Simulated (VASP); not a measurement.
## Geometry relaxation of TaSn (part 3 of 5)

Continued. System: TaSn (P1, 8 atoms in the cell). Method: Kohn-Sham DFT of a periodic cell, PBE, VASP PAW PBE potentials, recommended, no spin polarisation (VASP 6.6.1); cutoff 520 eV, 4×4×4 k-mesh, Gaussian smearing of 0.15 eV. The structure was built on a prototype by a generator; it need not be a known phase.

Geometry of the input (Å; fractional positions):
```
5.4621  0.0014  0.0728
0.0014  5.5063  -0.0396
0.0728  -0.0396  5.3542
Ta 0.1305  0.1372  0.1419
Ta 0.6320  0.3528  0.8590
Ta 0.8682  0.6390  0.3538
Ta 0.3524  0.8577  0.6318
Sn 0.8491  0.8480  0.8326
Sn 0.3544  0.6663  0.1549
Sn 0.1453  0.3291  0.6356
Sn 0.6503  0.1691  0.3423
```

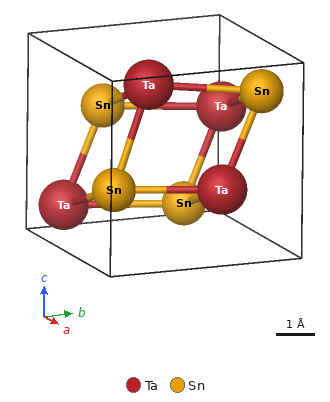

The structure as given in the input (ball-and-stick view of the cell of the calculation, seen slightly off an axis).

## Parts of OUTCAR, continued
```
 Free energy of the ion-electron system (eV)
  ---------------------------------------------------
  ext. energy  EPLUGINS =         0.00000000
  ---------------------------------------------------
  free energy    TOTEN  =       -61.80837067 eV

  energy without entropy =      -61.78006976  energy(sigma->0) =      -61.79422021

------------------------ aborting loop because EDIFF is reached ----------------------------------------

  FORCE on cell =-STRESS in cart. coord.  units (eV):
  Direction    XX          YY          ZZ          XY          YZ          ZX
  --------------------------------------------------------------------------------------
  -------------------------------------------------------------------------------------
  Total        0.6915401     -1.6588672      6.7835624     -1.0483155      2.1696715     -2.6222778
  in kB        6.8819273    -16.5083750     67.5072664    -10.4324113     21.5916920    -26.0958472
  external PRESSURE =      19.2936062 kB  Pullay stress =       0.0000000 kB

 VOLUME and BASIS-vectors are now :
 -----------------------------------------------------------------------------
  energy-cutoff  :      520.00
  volume of cell :      161.00
      direct lattice vectors                 reciprocal lattice vectors
     5.462146060  0.001419030  0.072803370     0.183111433 -0.000065105 -0.002490304
     0.001419030  5.506274420 -0.039612500    -0.000065105  0.181620689  0.001344575
     0.072803370 -0.039612500  5.354249570    -0.002490304  0.001344575  0.186811345

 POSITION                                       TOTAL-FORCE (eV/Angst)
 -----------------------------------------------------------------------------------
      0.72351      0.75016      0.76394         0.686943      0.131987     -1.061061
      3.51532      1.90951      4.63134         0.099519      0.414765     -0.300799
      4.76889      3.50585      1.93201        -0.593011      0.228431     -0.219169
      1.97188      4.69799      3.37427         0.532950      0.050163      0.605964
      4.69976      4.63781      4.48640        -0.455217     -0.313515      0.465615
      1.94806      3.66337      0.82892         0.129794     -0.532360     -0.827966
      0.84066      1.78696      3.40077         0.204274      0.799300      1.093587
      3.57694      0.91866      1.87366        -0.605251     -0.778772      0.243828
 -----------------------------------------------------------------------------------
    total drift:                               -0.007521      0.009541      0.022121

  FREE ENERGIE OF THE ION-ELECTRON SYSTEM (eV)
  ---------------------------------------------------
  free  energy   TOTEN  =       -61.8083706699 eV

  energy  without entropy=      -61.7800697589  energy(sigma->0) =      -61.79422021

--------------------------------------- Ionic step        2  -------------------------------------------

 number of electron     100.0000013 magnetization

------------------------ aborting loop because EDIFF is reached ----------------------------------------

  FORCE on cell =-STRESS in cart. coord.  units (eV):
  Direction    XX          YY          ZZ          XY          YZ          ZX
  --------------------------------------------------------------------------------------
  -------------------------------------------------------------------------------------
  Total       -3.0750907     -2.1908635     -5.9703121      0.4598849     -0.9220505      0.4026766
  in kB      -29.5862625    -21.0788785    -57.4419545      4.4246741     -8.8712926      3.8742587
  external PRESSURE =     -36.0356985 kB  Pullay stress =       0.0000000 kB

 VOLUME and BASIS-vectors are now :
 -----------------------------------------------------------------------------
  energy-cutoff  :      520.00
  volume of cell :      166.52
      direct lattice vectors                 reciprocal lattice vectors
     5.483764166 -0.032172604 -0.010573923     0.182363613  0.001093918  0.000364236
    -0.032757613  5.450665041  0.030787834     0.001074507  0.183475947 -0.000998171
    -0.011310439  0.030377662  5.571607025     0.000340156 -0.001011784  0.179487638

 POSITION                                       TOTAL-FORCE (eV/Angst)
 -----------------------------------------------------------------------------------
      0.74375      0.75350      0.73984        -0.279084      0.184059      0.153866
      3.44960      1.94837      4.77527        -0.075461     -0.065871     -0.018063
      4.70743      3.47686      1.97109         0.314890      0.344832      0.067938
      1.92239      4.68529      3.57264         0.155222     -0.242671     -0.165141
      4.59678      4.60587      4.67982         0.040975     -0.090622      0.064062
      1.92700      3.59927      0.83794        -0.330917     -0.256631      0.038017
      0.78791      1.84707      3.60523        -0.032503      0.439801     -0.034341
      3.52715      0.87452      1.91798         0.206877     -0.312898     -0.106337
 -----------------------------------------------------------------------------------
    total drift:                                0.029441     -0.007183     -0.018358

  FREE ENERGIE OF THE ION-ELECTRON SYSTEM (eV)
  ---------------------------------------------------
  free  energy   TOTEN  =       -62.0365479246 eV

  energy  without entropy=      -62.0096727408  energy(sigma->0) =      -62.02311033

--------------------------------------- Ionic step        3  -------------------------------------------

 number of electron     100.0000009 magnetization

------------------------ aborting loop because EDIFF is reached ----------------------------------------

  FORCE on cell =-STRESS in cart. coord.  units (eV):
  Direction    XX          YY          ZZ          XY          YZ          ZX
  --------------------------------------------------------------------------------------
  -------------------------------------------------------------------------------------
  Total       -2.1801633     -2.2648817     -2.8411973      0.0208710     -0.1728405     -0.4484724
  in kB      -21.1825885    -22.0057173    -27.6052317      0.2027835     -1.6793284     -4.3573831
  external PRESSURE =     -23.5978458 kB  Pullay stress =       0.0000000 kB

 VOLUME and BASIS-vectors are now :
 -----------------------------------------------------------------------------
  energy-cutoff  :      520.00
  volume of cell :      164.90
      direct lattice vectors                 reciprocal lattice vectors
     5.477312767 -0.022147996  0.014308007     0.182575527  0.000754144 -0.000458549
    -0.022558423  5.467260311  0.009778563     0.000740443  0.182910589 -0.000317098
     0.013791286  0.009490796  5.506741966    -0.000475695 -0.000326762  0.181597334

 POSITION                                       TOTAL-FORCE (eV/Angst)
 -----------------------------------------------------------------------------------
      0.73779      0.75242      0.74682        -0.022995      0.199138     -0.117949
      3.46922      1.93674      4.73228        -0.024070      0.082012     -0.098122
      4.72577      3.48551      1.95944         0.059184      0.327846      0.005350
      1.93713      4.68910      3.51351         0.266501     -0.179313     -0.003502
      4.62749      4.61545      4.62219        -0.104749     -0.177130      0.143597
      1.93336      3.61837      0.83507        -0.217879     -0.338506     -0.145111
      0.80356      1.82915      3.54443         0.041503      0.520753      0.218107
      3.54200      0.88776      1.90479         0.002505     -0.434799     -0.002370
 -----------------------------------------------------------------------------------
    total drift:                                0.002474     -0.009139     -0.027768

  FREE ENERGIE OF THE ION-ELECTRON SYSTEM (eV)
  ---------------------------------------------------
  free  energy   TOTEN  =       -62.0769732861 eV

  energy  without entropy=      -62.0497144954  energy(sigma->0) =      -62.06334389

[... ionic steps 4 to 27 ...]

--------------------------------------- Ionic step       28  -------------------------------------------

 number of electron      99.9999941 magnetization

------------------------ aborting loop because EDIFF is reached ----------------------------------------

  FORCE on cell =-STRESS in cart. coord.  units (eV):
  Direction    XX          YY          ZZ          XY          YZ          ZX
  --------------------------------------------------------------------------------------
  -------------------------------------------------------------------------------------
  Total       -0.0324137      0.0404107      0.1651306      0.0063062      0.0260616     -0.0293152
  in kB       -0.3208176      0.3999687      1.6343935      0.0624162      0.2579466     -0.2901492
  external PRESSURE =       0.5711815 kB  Pullay stress =       0.0000000 kB

 VOLUME and BASIS-vectors are now :
 -----------------------------------------------------------------------------
  energy-cutoff  :      520.00
  volume of cell :      161.88
      direct lattice vectors                 reciprocal lattice vectors
     5.451161803 -0.002668089  0.000115823     0.183447184  0.000107566  0.000020426
    -0.003193652  5.446873500 -0.001642650     0.000089858  0.183591634  0.000072398
    -0.000605790 -0.002149604  5.451866930    -0.000003870  0.000055314  0.183423427

 POSITION                                       TOTAL-FORCE (eV/Angst)
 -----------------------------------------------------------------------------------
      0.74501      0.76053      0.73349         0.024862      0.017716      0.001525
      3.47368      1.94676      4.65461        -0.005602      0.024031     -0.001471
      4.67748      3.48935      1.92726        -0.014055     -0.015899     -0.006372
      1.94867      4.68275      3.45611         0.007159      0.011649      0.012631
      4.60564      4.60008      4.58070        -0.042951      0.021800     -0.008232
      1.88079      3.55924      0.79961        -0.006655     -0.019084      0.030184
      0.81839      1.88863      3.53117         0.018439     -0.017700     -0.021910
      3.54307      0.83719      1.85650         0.018802     -0.022513     -0.006355
 -----------------------------------------------------------------------------------
    total drift:                               -0.000870      0.003768     -0.027214

  FREE ENERGIE OF THE ION-ELECTRON SYSTEM (eV)
  ---------------------------------------------------
  free  energy   TOTEN  =       -62.1593316835 eV

  energy  without entropy=      -62.1330221531  energy(sigma->0) =      -62.14617692

--------------------------------------- Ionic step       29  -------------------------------------------

 number of electron      99.9999943 magnetization

------------------------ aborting loop because EDIFF is reached ----------------------------------------

  FORCE on cell =-STRESS in cart. coord.  units (eV):
  Direction    XX          YY          ZZ          XY          YZ          ZX
  --------------------------------------------------------------------------------------
  -------------------------------------------------------------------------------------
  Total       -0.0167960      0.0631830      0.1896135      0.0097143      0.0304047     -0.0236793
  in kB       -0.1662519      0.6254053      1.8768539      0.0961553      0.3009557     -0.2343851
  external PRESSURE =       0.7786691 kB  Pullay stress =       0.0000000 kB

 VOLUME and BASIS-vectors are now :
 -----------------------------------------------------------------------------
  energy-cutoff  :      520.00
  volume of cell :      161.86
      direct lattice vectors                 reciprocal lattice vectors
     5.451728920 -0.002696630  0.000496199     0.183428102  0.000108507  0.000007625
    -0.003222351  5.447421424 -0.001558938     0.000090796  0.183573167  0.000069598
    -0.000225343 -0.002066263  5.450347951    -0.000016673  0.000052497  0.183474544

 POSITION                                       TOTAL-FORCE (eV/Angst)
 -----------------------------------------------------------------------------------
      0.74556      0.76015      0.73321         0.024316      0.022721      0.005531
      3.47482      1.94749      4.65345        -0.011195      0.023053     -0.001359
      4.67724      3.48906      1.92730        -0.008244     -0.011543     -0.006759
      1.94890      4.68342      3.45541         0.011263      0.012952      0.010928
      4.60623      4.60125      4.57997        -0.041879      0.008010     -0.012561
      1.88057      3.55932      0.79972         0.003808     -0.014238      0.026415
      0.81909      1.88929      3.53031         0.012884     -0.024293     -0.025025
      3.54397      0.83694      1.85594         0.009046     -0.016661      0.002831
 -----------------------------------------------------------------------------------
    total drift:                               -0.007320      0.000915     -0.028630

  FREE ENERGIE OF THE ION-ELECTRON SYSTEM (eV)
  ---------------------------------------------------
  free  energy   TOTEN  =       -62.1593373213 eV

  energy  without entropy=      -62.1330213683  energy(sigma->0) =      -62.14617934

--------------------------------------- Ionic step       30  -------------------------------------------

 number of electron      99.9999952 magnetization

 Free energy of the ion-electron system (eV)
  ---------------------------------------------------
  ext. energy  EPLUGINS =         0.00000000
  ---------------------------------------------------
  free energy    TOTEN  =       -62.15967950 eV

  energy without entropy =      -62.13330075  energy(sigma->0) =      -62.14649012

 E-fermi :   8.2229     XC(G=0): -11.9108

 val. band max:        8.2223410028   @ k =   0.0000   0.5000   0.5000
 cond. band min:       8.2239188751   @ k =   0.5000   0.0000   0.5000
 fundamental gap:      0.0015778723
 Fermi energy:         8.2228909359
```

(Continued in part 4 of 5.)

The PBE cell relaxation behind this (8 atoms in its input) needed 17 min (wall time) on 4 MPI ranks of Intel Xeon Platinum 8259CL (Skylake/Cascade Lake). Command: `mpirun -np 4 vasp_std > vasp.out`. The host was shared, so the time is rough.

Refining the calculation:

The output of the VASP run above holds a warning:

```
You have a (more or less) 'small supercell' and for smaller cells
it is recommended to use the reciprocal-space projection scheme!
The real-space optimization is not efficient for small cells and it
is also less accurate ...
Therefore, set LREAL=.FALSE. in the INCAR file.
```

LREAL = Auto evaluates the projectors on a real-space grid. That approximation is meant to save time in large cells, and LREAL = .FALSE. avoids its error.

So the calculation was run again with this line in the INCAR, all else as before:

```
LREAL = .FALSE.
```

The warning no longer appears.

|  | first run | second run |
| --- | --- | --- |
| energy per atom, σ → 0 (eV) | -7.7683 | -7.7677 |

Here the values hardly move, which could only be known by checking.

Both runs used VASP 6.6.1, the later one in a build with local bug fixes. The second took 22 min on one core of an Intel Xeon 6975P-C, on a shared host.
